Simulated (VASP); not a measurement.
Run report: Ga$_{2}$SnSe, geometry relaxation (part 2 of 5)

The same run, continued: Ga$_{2}$SnSe (P1, 8 atoms in the cell); Kohn-Sham DFT of a periodic cell, PBE, VASP PAW PBE potentials, recommended, no spin polarisation (VASP 6.6.1); cutoff 520 eV, 3×5×4 k-mesh, Gaussian smearing of 0.15 eV. The structure was built on a prototype by a generator; it need not be a known phase.

Geometry of the input (Å; fractional positions):
```
8.9918  -0.0402  0.0731
-0.0201  4.5015  -0.0316
0.0474  -0.0409  5.8342
Ga 0.9931  0.4660  0.2611
Ga 0.4927  0.4807  0.2953
Ga 0.2501  0.0545  0.7473
Ga 0.7558  0.0223  0.7604
Sn 0.2491  0.5120  0.4916
Sn 0.7674  0.4868  0.5052
Se 0.9972  0.0432  0.9761
Se 0.4922  0.0211  0.9992
```

### OSZICAR, continued
```
RMM:   2    -0.277203794495E+02   -0.15626E-03   -0.11361E-02  4522   0.769E-01    0.114E-01
RMM:   3    -0.277203382419E+02    0.41208E-04   -0.39986E-03  4843   0.387E-01    0.353E-02
RMM:   4    -0.277203961216E+02   -0.57880E-04   -0.89979E-04  4784   0.186E-01    0.313E-02
RMM:   5    -0.277204135677E+02   -0.17446E-04   -0.21209E-04  4229   0.803E-02    0.218E-02
RMM:   6    -0.277204160576E+02   -0.24899E-05   -0.25799E-05  2229   0.395E-02
  20 F= -.27720416E+02 E0= -.27712236E+02  d E =-.308919E-02
       N       E                     dE             d eps       ncg     rms          rms(c)
DAV:   1    -0.277214161152E+02   -0.10025E-02   -0.81146E-02  4188   0.144E+00    0.130E-01
RMM:   2    -0.277212691738E+02    0.14694E-03   -0.26992E-03  4280   0.418E-01    0.656E-02
RMM:   3    -0.277212363064E+02    0.32867E-04   -0.12344E-03  4653   0.231E-01    0.172E-02
RMM:   4    -0.277212546680E+02   -0.18362E-04   -0.34004E-04  4642   0.115E-01    0.161E-02
RMM:   5    -0.277212594024E+02   -0.47344E-05   -0.66933E-05  2769   0.502E-02
  21 F= -.27721259E+02 E0= -.27713074E+02  d E =-.843345E-03
       N       E                     dE             d eps       ncg     rms          rms(c)
DAV:   1    -0.277241226667E+02   -0.28680E-02   -0.59950E-01  4268   0.390E+00    0.353E-01
RMM:   2    -0.277228908388E+02    0.12318E-02   -0.19883E-02  4267   0.115E+00    0.179E-01
RMM:   3    -0.277226509097E+02    0.23993E-03   -0.93289E-03  4573   0.652E-01    0.465E-02
RMM:   4    -0.277228284515E+02   -0.17754E-03   -0.28601E-03  4972   0.325E-01    0.436E-02
RMM:   5    -0.277228763466E+02   -0.47895E-04   -0.59336E-04  4993   0.137E-01    0.393E-02
RMM:   6    -0.277228873343E+02   -0.10988E-04   -0.16371E-04  4044   0.100E-01    0.187E-02
RMM:   7    -0.277228743430E+02    0.12991E-04   -0.53913E-05  3204   0.580E-02    0.393E-03
RMM:   8    -0.277228760929E+02   -0.17500E-05   -0.28331E-05  2215   0.381E-02
  22 F= -.27722876E+02 E0= -.27714673E+02  d E =-.246004E-02
       N       E                     dE             d eps       ncg     rms          rms(c)
DAV:   1    -0.277266354368E+02   -0.37611E-02   -0.23881E+00  4140   0.789E+00    0.707E-01
RMM:   2    -0.277227877009E+02    0.38477E-02   -0.89306E-02  4283   0.246E+00    0.351E-01
RMM:   3    -0.277222579608E+02    0.52974E-03   -0.39244E-02  4605   0.135E+00    0.988E-02
RMM:   4    -0.277230502053E+02   -0.79224E-03   -0.12530E-02  5001   0.671E-01    0.920E-02
RMM:   5    -0.277232602544E+02   -0.21005E-03   -0.25561E-03  5223   0.281E-01    0.825E-02
RMM:   6    -0.277233212337E+02   -0.60979E-04   -0.68212E-04  4153   0.201E-01    0.384E-02
RMM:   7    -0.277232627835E+02    0.58450E-04   -0.23707E-04  3968   0.119E-01    0.968E-03
RMM:   8    -0.277232687076E+02   -0.59241E-05   -0.13854E-04  3553   0.756E-02    0.110E-02
RMM:   9    -0.277232717607E+02   -0.30531E-05   -0.32506E-05  2336   0.413E-02
  23 F= -.27723272E+02 E0= -.27715023E+02  d E =-.285570E-02
       N       E                     dE             d eps       ncg     rms          rms(c)
DAV:   1    -0.277246669621E+02   -0.13983E-02   -0.63018E-01  4056   0.393E+00    0.363E-01
RMM:   2    -0.277235355444E+02    0.11314E-02   -0.21127E-02  4318   0.115E+00    0.184E-01
RMM:   3    -0.277232816492E+02    0.25390E-03   -0.96065E-03  4761   0.630E-01    0.499E-02
RMM:   4    -0.277234406519E+02   -0.15900E-03   -0.24787E-03  4842   0.315E-01    0.482E-02
RMM:   5    -0.277234905847E+02   -0.49933E-04   -0.59808E-04  4961   0.136E-01    0.433E-02
RMM:   6    -0.277235076201E+02   -0.17035E-04   -0.13042E-04  4044   0.886E-02    0.192E-02
RMM:   7    -0.277234928323E+02    0.14788E-04   -0.51096E-05  3095   0.559E-02    0.421E-03
RMM:   8    -0.277234925726E+02    0.25966E-06   -0.22623E-05  2095   0.346E-02
  24 F= -.27723493E+02 E0= -.27715268E+02  d E =-.307651E-02
       N       E                     dE             d eps       ncg     rms          rms(c)
DAV:   1    -0.277238931330E+02   -0.40030E-03   -0.15882E-01  4255   0.200E+00    0.179E-01
RMM:   2    -0.277235507766E+02    0.34236E-03   -0.48590E-03  4253   0.568E-01    0.915E-02
RMM:   3    -0.277234680745E+02    0.82702E-04   -0.22587E-03  4525   0.323E-01    0.221E-02
RMM:   4    -0.277235080326E+02   -0.39958E-04   -0.69732E-04  4833   0.163E-01    0.196E-02
RMM:   5    -0.277235187083E+02   -0.10676E-04   -0.14310E-04  3587   0.683E-02    0.163E-02
RMM:   6    -0.277235187188E+02   -0.10445E-07   -0.30361E-05  2272   0.451E-02
  25 F= -.27723519E+02 E0= -.27715281E+02  d E =-.310266E-02
       N       E                     dE             d eps       ncg     rms          rms(c)
DAV:   1    -0.277245807014E+02   -0.10620E-02   -0.48991E-02  5084   0.149E+00    0.176E-01
RMM:   2    -0.277239311250E+02    0.64958E-03   -0.25858E-03  4033   0.407E-01    0.805E-02
RMM:   3    -0.277237861947E+02    0.14493E-03   -0.91232E-04  4125   0.226E-01    0.158E-02
RMM:   4    -0.277237964193E+02   -0.10225E-04   -0.30334E-04  4602   0.970E-02    0.131E-02
RMM:   5    -0.277237960765E+02    0.34283E-06   -0.34478E-05  2266   0.409E-02
  26 F= -.27723796E+02 E0= -.27715542E+02  d E =-.277358E-03
       N       E                     dE             d eps       ncg     rms          rms(c)
DAV:   1    -0.277237977393E+02   -0.13201E-05   -0.36111E-05  3554   0.511E-02    0.524E-03
RMM:   2    -0.277237977316E+02    0.77434E-08   -0.89603E-06  1825   0.235E-02
  27 F= -.27723798E+02 E0= -.27715541E+02  d E =-.279013E-03
       N       E                     dE             d eps       ncg     rms          rms(c)
DAV:   1    -0.277241608464E+02   -0.36311E-03   -0.65977E-03  3802   0.358E-01    0.495E-02
RMM:   2    -0.277241325517E+02    0.28295E-04   -0.29016E-04  4130   0.132E-01    0.284E-02
RMM:   3    -0.277241141181E+02    0.18434E-04   -0.12975E-04  4065   0.616E-02    0.679E-03
RMM:   4    -0.277241150427E+02   -0.92454E-06   -0.18392E-05  2034   0.329E-02
  28 F= -.27724115E+02 E0= -.27715859E+02  d E =-.317311E-03
       N       E                     dE             d eps       ncg     rms          rms(c)
DAV:   1    -0.277252546312E+02   -0.11405E-02   -0.59551E-02  3830   0.108E+00    0.149E-01
RMM:   2    -0.277249992715E+02    0.25536E-03   -0.26435E-03  4171   0.402E-01    0.852E-02
RMM:   3    -0.277248345687E+02    0.16470E-03   -0.11564E-03  4751   0.183E-01    0.205E-02
RMM:   4    -0.277248487307E+02   -0.14162E-04   -0.18508E-04  4478   0.794E-02    0.196E-02
RMM:   5    -0.277248495802E+02   -0.84952E-06   -0.23132E-05  2114   0.331E-02
  29 F= -.27724850E+02 E0= -.27716598E+02  d E =-.105185E-02
       N       E                     dE             d eps       ncg     rms          rms(c)
DAV:   1    -0.277268964360E+02   -0.20477E-02   -0.23753E-01  3846   0.215E+00    0.297E-01
RMM:   2    -0.277258636588E+02    0.10328E-02   -0.10374E-02  4151   0.796E-01    0.170E-01
RMM:   3    -0.277252182834E+02    0.64538E-03   -0.46856E-03  4781   0.364E-01    0.412E-02
RMM:   4    -0.277252745478E+02   -0.56264E-04   -0.73073E-04  5071   0.156E-01    0.401E-02
RMM:   5    -0.277252801263E+02   -0.55785E-05   -0.10794E-04  3728   0.595E-02    0.203E-02
RMM:   6    -0.277252804010E+02   -0.27468E-06   -0.19981E-05  2036   0.354E-02
  30 F= -.27725280E+02 E0= -.27717036E+02  d E =-.148267E-02
       N       E                     dE             d eps       ncg     rms          rms(c)
DAV:   1    -0.277254013447E+02   -0.12122E-03   -0.13474E-02  3858   0.513E-01    0.738E-02
RMM:   2    -0.277253391048E+02    0.62240E-04   -0.58452E-04  4133   0.186E-01    0.420E-02
RMM:   3    -0.277252982846E+02    0.40820E-04   -0.25553E-04  4357   0.851E-02    0.927E-03
RMM:   4    -0.277253000467E+02   -0.17621E-05   -0.33189E-05  2304   0.399E-02
  31 F= -.27725300E+02 E0= -.27717054E+02  d E =-.150232E-02
       N       E                     dE             d eps       ncg     rms          rms(c)
DAV:   1    -0.277253135988E+02   -0.15314E-04   -0.16476E-03  3857   0.182E-01    0.256E-02
RMM:   2    -0.277253069365E+02    0.66623E-05   -0.73321E-05  3763   0.666E-02
  32 F= -.27725307E+02 E0= -.27717062E+02  d E =-.150920E-02
       N       E                     dE             d eps       ncg     rms          rms(c)
DAV:   1    -0.277253047316E+02    0.88671E-05   -0.14904E-03  4172   0.185E-01    0.245E-02
RMM:   2    -0.277252985634E+02    0.61683E-05   -0.81114E-05  3792   0.714E-02
  33 F= -.27725299E+02 E0= -.27717054E+02  d E =-.150083E-02
       N       E                     dE             d eps       ncg     rms          rms(c)
DAV:   1    -0.277255222253E+02   -0.21749E-03   -0.97497E-03  4158   0.507E-01    0.635E-02
RMM:   2    -0.277254656145E+02    0.56611E-04   -0.39554E-04  4211   0.160E-01    0.344E-02
RMM:   3    -0.277254439852E+02    0.21629E-04   -0.19357E-04  4262   0.893E-02    0.759E-03
RMM:   4    -0.277254447550E+02   -0.76978E-06   -0.52348E-05  2726   0.490E-02
  34 F= -.27725445E+02 E0= -.27717198E+02  d E =-.146192E-03
       N       E                     dE             d eps       ncg     rms          rms(c)
DAV:   1    -0.277257606847E+02   -0.31670E-03   -0.19448E-02  4204   0.706E-01    0.864E-02
RMM:   2    -0.277256607673E+02    0.99917E-04   -0.84762E-04  4238   0.240E-01    0.462E-02
RMM:   3    -0.277256239190E+02    0.36848E-04   -0.38667E-04  4505   0.127E-01    0.110E-02
RMM:   4    -0.277256279346E+02   -0.40155E-05   -0.11067E-04  3610   0.672E-02    0.695E-03
RMM:   5    -0.277256290896E+02   -0.11550E-05   -0.20607E-05  2069   0.342E-02
  35 F= -.27725629E+02 E0= -.27717377E+02  d E =-.330526E-03
       N       E                     dE             d eps       ncg     rms          rms(c)
DAV:   1    -0.277264210446E+02   -0.79311E-03   -0.77361E-02  4125   0.142E+00    0.173E-01
RMM:   2    -0.277259938200E+02    0.42722E-03   -0.32018E-03  4253   0.464E-01    0.933E-02
RMM:   3    -0.277258289681E+02    0.16485E-03   -0.14485E-03  4444   0.249E-01    0.211E-02
RMM:   4    -0.277258518367E+02   -0.22869E-04   -0.44603E-04  4936   0.130E-01    0.144E-02
RMM:   5    -0.277258579034E+02   -0.60667E-05   -0.83791E-05  3016   0.544E-02
  36 F= -.27725858E+02 E0= -.27717595E+02  d E =-.559340E-03
       N       E                     dE             d eps       ncg     rms          rms(c)
DAV:   1    -0.277261737314E+02   -0.32189E-03   -0.19785E-02  4476   0.775E-01    0.833E-02
RMM:   2    -0.277260789057E+02    0.94826E-04   -0.83091E-04  4259   0.227E-01    0.411E-02
RMM:   3    -0.277260549906E+02    0.23915E-04   -0.31649E-04  4110   0.127E-01    0.966E-03
RMM:   4    -0.277260621105E+02   -0.71199E-05   -0.10935E-04  3201   0.621E-02    0.673E-03
RMM:   5    -0.277260636029E+02   -0.14924E-05   -0.16684E-05  2030   0.316E-02
  37 F= -.27726064E+02 E0= -.27717803E+02  d E =-.205700E-03
       N       E                     dE             d eps       ncg     rms          rms(c)
DAV:   1    -0.277266284798E+02   -0.56637E-03   -0.48853E-02  4476   0.124E+00    0.134E-01
RMM:   2    -0.277263636872E+02    0.26479E-03   -0.21389E-03  4266   0.359E-01    0.656E-02
RMM:   3    -0.277262926728E+02    0.71014E-04   -0.73297E-04  4251   0.190E-01    0.157E-02
RMM:   4    -0.277263075387E+02   -0.14866E-04   -0.24239E-04  4406   0.899E-02    0.110E-02
RMM:   5    -0.277263103012E+02   -0.27625E-05   -0.35576E-05  2274   0.399E-02
  38 F= -.27726310E+02 E0= -.27718053E+02  d E =-.452398E-03
       N       E                     dE             d eps       ncg     rms          rms(c)
DAV:   1    -0.277277374690E+02   -0.14299E-02   -0.19395E-01  4461   0.247E+00    0.270E-01
RMM:   2    -0.277266863804E+02    0.10511E-02   -0.86272E-03  4266   0.727E-01    0.131E-01
RMM:   3    -0.277264128565E+02    0.27352E-03   -0.30370E-03  4238   0.392E-01    0.314E-02
RMM:   4    -0.277264751910E+02   -0.62335E-04   -0.10657E-03  4964   0.186E-01    0.227E-02
RMM:   5    -0.277264890664E+02   -0.13875E-04   -0.17159E-04  3806   0.711E-02    0.176E-02
RMM:   6    -0.277264909610E+02   -0.18945E-05   -0.30030E-05  2322   0.459E-02
  39 F= -.27726491E+02 E0= -.27718244E+02  d E =-.633058E-03
       N       E                     dE             d eps       ncg     rms          rms(c)
DAV:   1    -0.277278544623E+02   -0.13654E-02   -0.80502E-02  5076   0.185E+00    0.227E-01
RMM:   2    -0.277267446766E+02    0.11098E-02   -0.40171E-03  4018   0.505E-01    0.102E-01
RMM:   3    -0.277265085992E+02    0.23608E-03   -0.13375E-03  4100   0.268E-01    0.210E-02
RMM:   4    -0.277265336645E+02   -0.25065E-04   -0.44721E-04  4835   0.117E-01    0.178E-02
RMM:   5    -0.277265361587E+02   -0.24943E-05   -0.53371E-05  2583   0.479E-02
  40 F= -.27726536E+02 E0= -.27718295E+02  d E =-.451977E-04
       N       E                     dE             d eps       ncg     rms          rms(c)
DAV:   1    -0.277267332078E+02   -0.19954E-03   -0.12392E-02  5052   0.724E-01    0.880E-02
RMM:   2    -0.277265772540E+02    0.15595E-03   -0.58456E-04  4003   0.194E-01    0.406E-02
RMM:   3    -0.277265405861E+02    0.36668E-04   -0.21877E-04  3784   0.111E-01    0.758E-03
RMM:   4    -0.277265406155E+02   -0.29338E-07   -0.61205E-05  2679   0.481E-02
  41 F= -.27726541E+02 E0= -.27718301E+02  d E =-.496545E-04
       N       E                     dE             d eps       ncg     rms          rms(c)
DAV:   1    -0.277265746838E+02   -0.34098E-04   -0.19412E-03  5036   0.290E-01    0.367E-02
RMM:   2    -0.277265456722E+02    0.29012E-04   -0.10524E-04  3485   0.820E-02    0.164E-02
RMM:   3    -0.277265403842E+02    0.52880E-05   -0.34181E-05  2230   0.455E-02
  42 F= -.27726540E+02 E0= -.27718297E+02  d E =-.494232E-04
       N       E                     dE             d eps       ncg     rms          rms(c)
DAV:   1    -0.277265485523E+02   -0.28801E-05   -0.38851E-04  4805   0.124E-01    0.163E-02
RMM:   2    -0.277265436199E+02    0.49324E-05   -0.21503E-05  1761   0.372E-02
  43 F= -.27726544E+02 E0= -.27718301E+02  d E =-.526590E-04
       N       E                     dE             d eps       ncg     rms          rms(c)
DAV:   1    -0.277266070247E+02   -0.58472E-04   -0.79264E-03  3847   0.357E-01    0.215E-02
RMM:   2    -0.277266244344E+02   -0.17410E-04   -0.22042E-04  4258   0.992E-02    0.927E-03
RMM:   3    -0.277266295832E+02   -0.51488E-05   -0.78824E-05  2741   0.497E-02
  44 F= -.27726630E+02 E0= -.27718384E+02  d E =-.859632E-04
       N       E                     dE             d eps       ncg     rms          rms(c)
DAV:   1    -0.277266785825E+02   -0.54148E-04   -0.51731E-03  4052   0.288E-01    0.151E-02
RMM:   2    -0.277266911935E+02   -0.12611E-04   -0.16729E-04  4272   0.854E-02    0.800E-03
RMM:   3    -0.277266940667E+02   -0.28733E-05   -0.47980E-05  2467   0.423E-02
  45 F= -.27726694E+02 E0= -.27718444E+02  d E =-.150447E-03
       N       E                     dE             d eps       ncg     rms          rms(c)
DAV:   1    -0.277267403685E+02   -0.49175E-04   -0.19995E-02  3841   0.568E-01    0.320E-02
RMM:   2    -0.277267839149E+02   -0.43546E-04   -0.58178E-04  4445   0.166E-01    0.148E-02
RMM:   3    -0.277268006580E+02   -0.16743E-04   -0.23231E-04  3871   0.829E-02    0.102E-02
RMM:   4    -0.277268033066E+02   -0.26486E-05   -0.29514E-05  2223   0.402E-02
  46 F= -.27726803E+02 E0= -.27718546E+02  d E =-.259687E-03
```

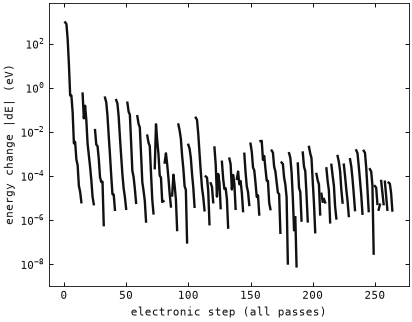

*Convergence of the self-consistent field: energy change |dE| against the electronic step. Each stretch of the curve is the SCF of one geometry step of a relaxation.*

The 46 ionic steps take 2 to 14 electronic steps each.

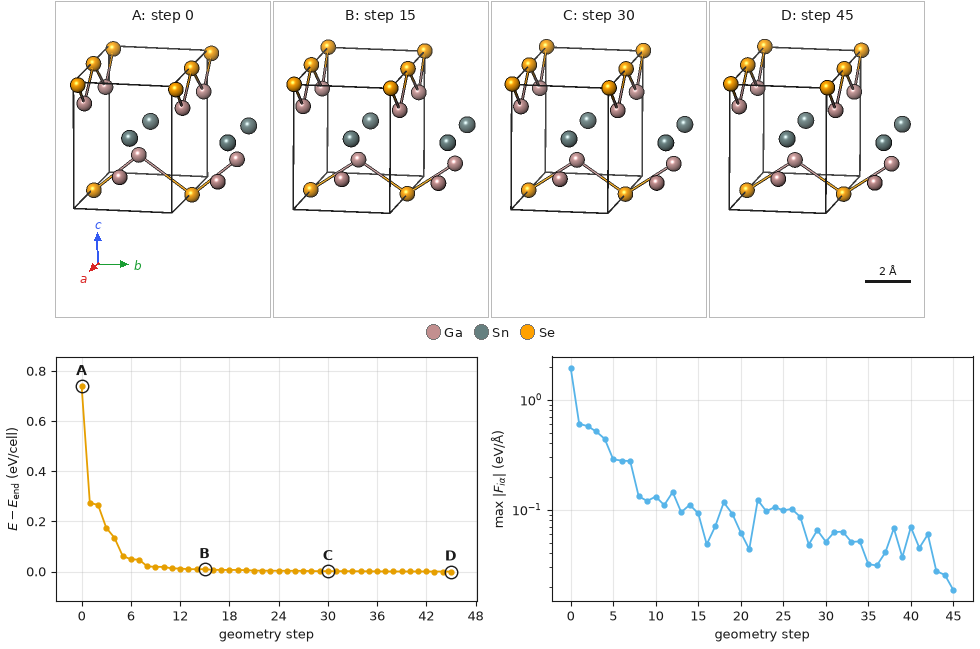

*Frames of the relaxation (ball-and-stick view of the cell of the calculation, repeated 1 × 2 × 1, seen slightly off an axis) above the curves, on which the letters mark them (steps are counted from 0).*

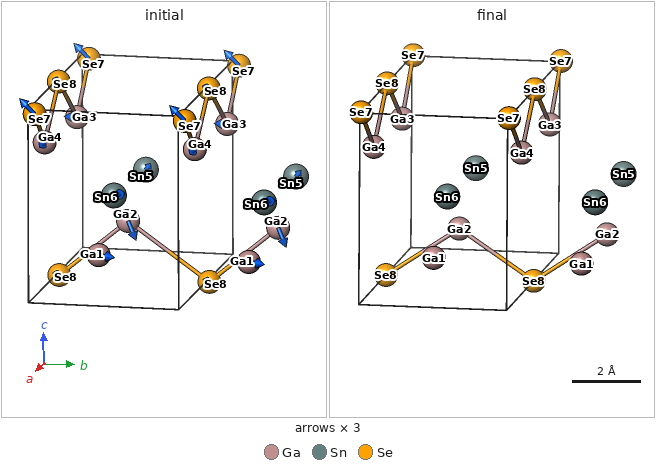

*Before (left) and after (right) the relaxation, at one scale (ball-and-stick view of the cell of the calculation, repeated 1 × 2 × 1, seen slightly off an axis). The blue arrows give the displacements (without the part carried along by the change of the cell), magnified 3 times.*

The energy falls by 0.740 eV per cell of the calculation in 45 geometry steps. Largest force component: 2 eV/Å at the start, 0.019 eV/Å at the end. The largest moves relative to the cell, 0.22 Å, are those of Ga2 and Se7. Largest moves by element: Se 0.22 Å, Ga 0.22 Å, Sn 0.18 Å. Cell: a 8.992 → 8.866 Å (−1.4 %), b 4.502 → 4.434 Å (−1.5 %), c 5.835 → 5.771 Å (−1.1 %), α 90.8° → 90.0°, β 89.1° → 90.1°, γ 90.5° → 90.0°. Volume −3.9 %. Distances before and after: Ga1–Se7 3.104 → 2.675 Å, Ga2–Se8 3.003 → 2.688 Å, Ga4–Se7 2.527 → 2.669 Å, Ga4–Se8 2.730 → 2.660 Å. Among the angles that change: Se8–Ga2–Se8 104.7° → 112.4°, Ga2–Se8–Ga2 104.7° → 112.4°, Se7–Ga4–Se8 119.4° → 112.6°. The space group stays P1 (No. 1). (Atoms are counted from 1 in the order of the input.)

### Parts of OUTCAR
```
SYSTEM = Ga2SnSe
   PREC = Normal
   ENCUT = 520
   EDIFF = 1E-5
   ISMEAR = 0
   LREAL = Auto
   LASPH = .True.
   NELM = 80
   ISIF = 3
   GGA = PE
   IBRION = 2
   NSW = 110
   EDIFFG = -0.03
   ISYM = 0

 ion  position               nearest neighbor table
   1  0.993  0.466  0.261-   6 2.46   7 2.51   5 2.69
   2  0.493  0.481  0.295-   5 2.46   8 2.68   6 2.77
   3  0.250  0.055  0.747-   5 2.56   7 2.62   8 2.65   5 2.84
   4  0.756  0.022  0.760-   7 2.53   6 2.58   8 2.73   6 2.82
   5  0.249  0.512  0.492-   2 2.46   3 2.56   1 2.69   3 2.84
   6  0.767  0.487  0.505-   1 2.46   4 2.58   2 2.77   4 2.82
   7  0.997  0.043  0.976-   1 2.51   4 2.53   3 2.62
   8  0.492  0.021  0.999-   3 2.65   2 2.68   4 2.73

IMPORTANT INFORMATION: All symmetrisations will be switched off!
NOSYMM: (Re-)initialisation of all symmetry stuff for point group C_1.

----------------------------------------------------------------------------------------

                                     Primitive cell

  volume of cell :     236.1180
```

(Continued in part 3 of 5.)

Cost: the PBE cell relaxation behind this (8 atoms in its input) took 15 min of wall time on 4 MPI ranks of Intel Xeon Platinum 8488C (Sapphire Rapids). Launch command: `mpirun -np 4 vasp_std > vasp.out`. The host was shared, so the time is rough.

A second look at the settings:

There is a warning in the output of the VASP run above:

```
You have a (more or less) 'small supercell' and for smaller cells
it is recommended to use the reciprocal-space projection scheme!
The real-space optimization is not efficient for small cells and it
is also less accurate ...
Therefore, set LREAL=.FALSE. in the INCAR file.
```

LREAL = Auto evaluates the projectors on a real-space grid. That approximation is meant to save time in large cells, and LREAL = .FALSE. avoids its error.

The run was repeated with this line in the INCAR, and nothing else changed:

```
LREAL = .FALSE.
```

The warning no longer appears.

|  | first run | second run |
| --- | --- | --- |
| energy per atom, σ → 0 (eV) | -3.4648 | -3.4647 |
| relaxed length of the first cell vector (Å) | 8.866 | 8.883 |
| relaxed length of the second cell vector (Å) | 4.434 | 4.441 |
| relaxed length of the third cell vector (Å) | 5.771 | 5.775 |

Here the values hardly move, which could only be known by checking.

Both runs used VASP 6.6.1, the later one in a build with local bug fixes. The second took 42 min on one core of an Intel Xeon 6975P-C, on a shared host.
